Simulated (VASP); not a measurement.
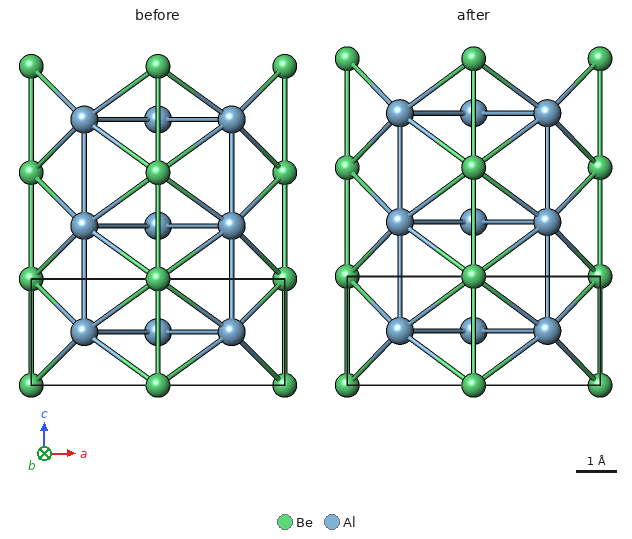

The structure of solid Be₂Al₅ (a generated structure, set up in P4/mmm) before (left) and after (right) a relaxation, at one scale.

A ball-and-stick model of the cell of the calculation, repeated 1 × 1 × 3 with one cell outlined, seen along the b axis.

The run lets cell and atoms move.

Computed with Kohn-Sham DFT of a periodic cell, RPBE, VASP PAW PBE potentials, recommended (VASP).

Input file:
```
ALGO = Normal
EDIFF = 1E-6
EDIFFG = -0.02
ENCUT = 600
GGA = RP
IBRION = 2
ISIF = 3
ISMEAR = -1
LASPH = T
LCHARG = F
LREAL = F
LWAVE = F
NELM = 80
NSW = 60
PREC = Accurate
SIGMA = 0.05
```

Run as
```bash
cat potpaw_PBE.64/Be/POTCAR potpaw_PBE.64/Al/POTCAR > POTCAR
mpirun -np 1 vasp_std > vasp.out
```

> Describe what moved and what it gained.

The largest moves relative to the cell, 0.008 Å, are those of Al atoms. Be stays in place. The drawn cell changes as follows: a = b 6.411 → 6.393 Å (−0.3 %), c 2.688 → 2.752 Å (+2.4 %); the volume changes by +1.8 %. Some distances before and after: Al–Al 2.688 → 2.752 Å, Be–Be 2.688 → 2.752 Å, Al–Al 2.684 → 2.665 Å, Al–Be 2.661 → 2.673 Å. The space group stays P4/mmm (No. 123). The energy falls by 3.6 meV per atom in 7 geometry steps. The largest force component goes from 0.032 to 0.0017 eV/Å. The pressure goes from 1.66 to 0.14 GPa. It ran on 1 thread of Intel(R) Xeon(R) 6975P-C (Granite Rapids), with other jobs on the host.

Run time: the RPBE cell relaxation behind this (7 atoms in its input) took 39 s of wall time on one MPI rank of Intel Xeon 6975P-C (Granite Rapids). The machine was shared, so the time is rough.

Follow-up:

There is a warning in the output of the VASP run above:

```
Your highest band is occupied at some k-points! Unless you are
performing a calculation for an insulator or semiconductor, without
unoccupied bands, you have included TOO FEW BANDS!! Please increase
the parameter NBANDS in file INCAR to ensure that the highest band
is unoccupied at all k-points. It is always recommended to include
a few unoccupied bands to accelerate the convergence of
molecular-dynamics runs (even for insulators or semiconductors),
since the presence of unoccupied bands improves wavefunction
prediction and helps to suppress 'band-crossings'.
```

With 13 bands the highest one wasn't always empty. A run without an empty band can't tell whether further states should be occupied, and if they should, its results are off.

The run was repeated with this line in the INCAR, and nothing else changed:

```
NBANDS = 19
```

The warning no longer appears.

|  | first run | second run |
| --- | --- | --- |
| relaxed length of the first cell vector (Å) | 6.393 | 6.393 |
| relaxed length of the third cell vector (Å) | 2.752 | 2.752 |

Here the values hardly move, which could only be known by checking. The table's cell vectors are those of the input file, which needn't be the axes named or drawn above.

Both runs used VASP 6.6.1, the later one in a build with local bug fixes. The second took 60 s on one core of an Intel Xeon 6975P-C, on a shared host.
